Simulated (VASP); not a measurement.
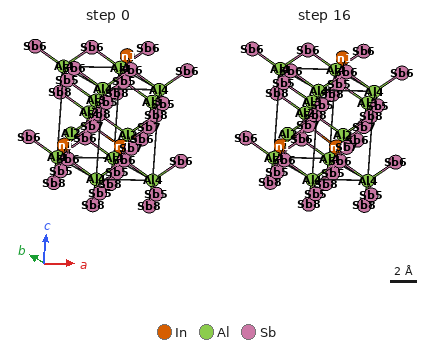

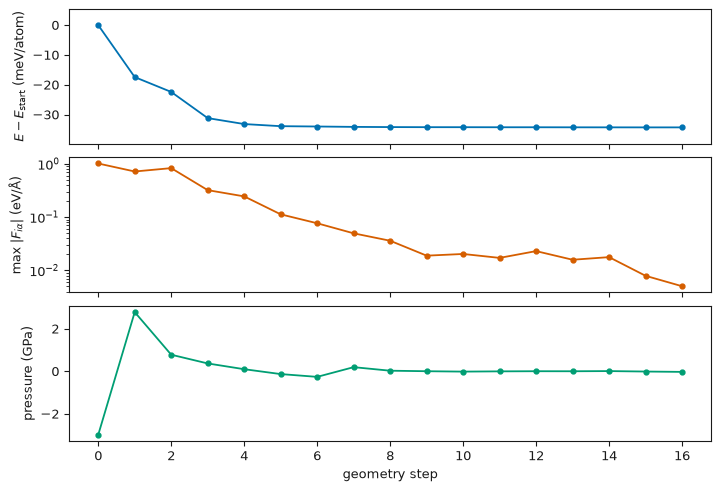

First and last geometry of a relaxation of crystalline Al$_{3}$InSb$_{4}$ (a generated structure, set up in Cm), with the history of the run. Style: ball-and-stick. Shown: the cell of the calculation, slightly off an axis.

The run lets cell and atoms move.

These are results of Kohn-Sham DFT of a periodic cell, PBEsol, VASP PAW PBE potentials, recommended in VASP, not measurements.

The input:
```
SYSTEM = Al3InSb4
  PREC = Accurate
  ENCUT = 200
  EDIFF = 1E-6
  ISMEAR = 0
  SIGMA = 0.02
  LREAL = .FALSE.
  LASPH = .TRUE.
  NELM = 80
  ALGO = Normal
  ISIF = 3
  LWAVE = .FALSE.
  LCHARG = .FALSE.
  GGA = PS
  IBRION = 2
  NSW = 60
  EDIFFG = -0.01
  KPAR = 2
```

Launched with:
```bash
cat potpaw_PBE.64/In_d/POTCAR potpaw_PBE.64/Al/POTCAR potpaw_PBE.64/Sb/POTCAR > POTCAR
mpirun -np 2 vasp_std > vasp.out
```

Question: Read the history and describe the run.

Answer: It converged. After 16 geometry steps the energy has fallen by 34.3 meV per atom. Largest force component: 1 eV/Å at the start, 0.005 eV/Å at the end. The pressure goes from −2.99 to −0.03 GPa. The largest moves relative to the cell, 0.12 Å, are those of Sb6 and Sb7. Sb7 goes along [1 2 3]. Largest moves by element: Sb 0.12 Å, Al 0.04 Å, In 0.01 Å. Cell: a 4.453 → 4.381 Å (−1.6 %), b 7.712 → 7.585 Å (−1.7 %), c 7.712 → 7.584 Å (−1.7 %). Volume −4.9 %. Some distances before and after: Al3–Sb7 2.727 → 2.626 Å, Al2–Sb7 2.727 → 2.640 Å, Al3–Sb8 2.727 → 2.650 Å, Al2–Sb6 2.727 → 2.662 Å. Among the angles between lasting bonds that change: Sb7–In1–Sb7 109.5° → 105.0°, In1–Sb7–In1 109.5° → 105.0°, Al2–Sb7–Al3 109.5° → 113.1°. The space group stays Cm (No. 8).

```csv
step,"E − E(0), meV/atom","largest force component, eV/Å","pressure, GPa","volume, Å³/atom"
0,0.00,1.0182,-2.99,31.213
1,-17.42,0.7206,2.78,28.656
2,-22.40,0.8335,0.78,29.449
3,-31.17,0.3219,0.37,29.566
4,-33.16,0.2456,0.10,29.658
5,-33.88,0.1131,-0.13,29.748
6,-33.98,0.0768,-0.26,29.801
7,-34.11,0.0497,0.19,29.600
8,-34.18,0.0361,0.03,29.674
9,-34.21,0.0189,0.00,29.684
10,-34.22,0.0204,-0.02,29.692
11,-34.24,0.0172,0.00,29.686
12,-34.24,0.0230,0.00,29.684
13,-34.26,0.0159,0.00,29.683
14,-34.27,0.0178,0.01,29.682
15,-34.28,0.0079,-0.01,29.692
16,-34.28,0.0050,-0.03,29.698
```

Time and hardware: the PBEsol cell relaxation behind this (8 atoms in its input) took 4.2 min (wall time) on 2 MPI ranks of AMD EPYC 9R45 (Zen 5). The host was shared, so the time is rough.

A closer look at the VASP input:

A setting needs another look in the VASP run above. ENCUT = 200 eV lies below the default cutoff (ENMAX) of the In_d potential. An incomplete basis shows most in the stress, where it acts as a false pressure (Pulay stress), and so also in a relaxed cell. The usual choice for stresses is about 1.3 times the largest ENMAX.

So the calculation was run again with this line in the INCAR, all else as before:

```
ENCUT = 320
```

|  | first run | second run |
| --- | --- | --- |
| relaxed volume per atom (Å³) | 29.70 | 30.51 |
| relaxed length of the first cell vector (Å) | 4.381 | 4.420 |
| relaxed length of the second cell vector (Å) | 7.585 | 7.654 |
| relaxed length of the third cell vector (Å) | 7.584 | 7.653 |

With the change the relaxed volume per atom grows by 0.81 Å³ (2.7 %). As far as this setting goes, the second run's values are the better ones. The other settings and the input cell are as before, and weren't tested.

Both runs used VASP 6.6.1, the later one in a build with local bug fixes that don't change this comparison. The second took 17 min on one core of an Intel Xeon 6975P-C, on a shared host.
